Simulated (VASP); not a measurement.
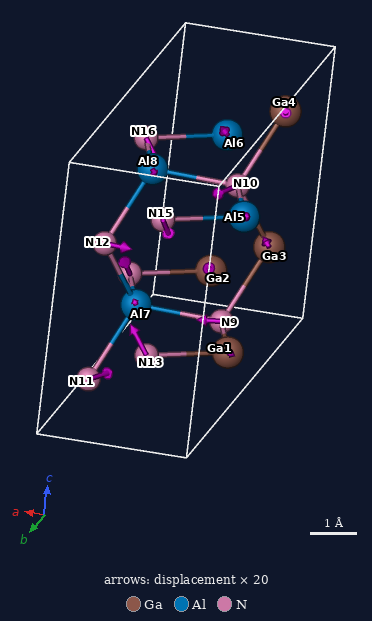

This is a relaxation of solid AlGaN₂ (a generated structure, set up in P1). The starting structure is drawn; purple arrows show the displacements (the part carried along by the change of the cell is left out), 20 times their true length.

The picture is a ball-and-stick view of the cell of the calculation, seen from a free direction.

The run lets cell and atoms move.

These are results of Kohn-Sham DFT of a periodic cell, LDA, VASP PAW LDA potentials, recommended in VASP, not measurements.

The input:
```
ALGO = Normal ; EDIFF = 1E-7
EDIFFG = -0.005 ; ENCUT = 300
GGA = CA ; IBRION = 2
ISIF = 3 ; ISMEAR = 0
LASPH = True ; LCHARG = False
LREAL = False ; LWAVE = False
NELM = 100 ; NSW = 40
PREC = Accurate ; SIGMA = 0.02
```

Launched with:
```bash
cat potpaw_LDA.64/Ga_d/POTCAR potpaw_LDA.64/Al/POTCAR potpaw_LDA.64/N/POTCAR > POTCAR
mpirun -np 1 vasp_std > vasp.out
```

### Describe the change and its energy.

The atom that moves furthest relative to the cell is an N atom (0.059 Å along [0 3 1]). Largest moves by element: N 0.059 Å, Ga 0.022 Å, Al 0.017 Å. Cell: a = b 5.985 → 5.805 Å (−3.0 %), c 6.334 → 6.111 Å (−3.5 %), γ 116.1° → 116.5°. Volume −9.6 %. Near-neighbour distances that change, for instance: Al–N 1.937 → 1.843 Å, Al–N 1.925 → 1.834 Å, Ga–N 1.925 → 1.879 Å, Ga–N 1.937 → 1.894 Å. Bond angles that change, for instance: Ga–N–Ga 110.7° → 107.3°, Al–N–Al 108.2° → 111.3°, Ga–N–Ga 110.7° → 107.7°. The space group stays P1 (No. 1). Over 19 geometry steps the energy falls by 104 meV per atom. Largest force component: 0.81 eV/Å at the start, 0.003 eV/Å at the end. Pressure: −26.28 GPa at the start and 0.01 GPa at the end. At step 1 the optimiser overshot: the energy rose above the start, and the next steps came back. It ran on 1 thread of Intel(R) Xeon(R) Platinum 8488C (Sapphire Rapids), on a shared host.

Cost: the LDA cell relaxation behind this (16 atoms in its input) took 18 min on one MPI rank of Intel Xeon Platinum 8488C (Sapphire Rapids). The machine was shared with other jobs, which can slow a run.

A closer look at the VASP input:

There is a fault in the input of the VASP run above. ENCUT = 300 eV lies below the default cutoff (ENMAX) of the N potential. An incomplete basis shows most in the stress, where it acts as a false pressure (Pulay stress), and so also in a relaxed cell. The usual choice for stresses is about 1.3 times the largest ENMAX.

So the calculation was run again with this line in the INCAR, and nothing else changed:

```
ENCUT = 520
```

|  | first run | second run |
| --- | --- | --- |
| relaxed volume per atom (Å³) | 9.97 | 10.68 |
| relaxed length of the first cell vector (Å) | 5.805 | 5.946 |
| relaxed length of the third cell vector (Å) | 6.111 | 6.247 |
| gap on the k mesh (eV) | 3.63 | 3.18 |

With the change the relaxed volume per atom grows by 0.71 Å³ (7.1 %) and the gap falls by 0.45 eV. As far as this setting goes, the second run's values are the better ones. The other settings and the input cell are as before, and weren't tested. The table's cell vectors are those of the input file, which needn't be the axes named or drawn above.

Both runs used VASP 6.6.1, the later one in a build with local bug fixes that don't change this comparison. The second took 21 min on one core of an Intel Xeon 6975P-C, on a shared host.
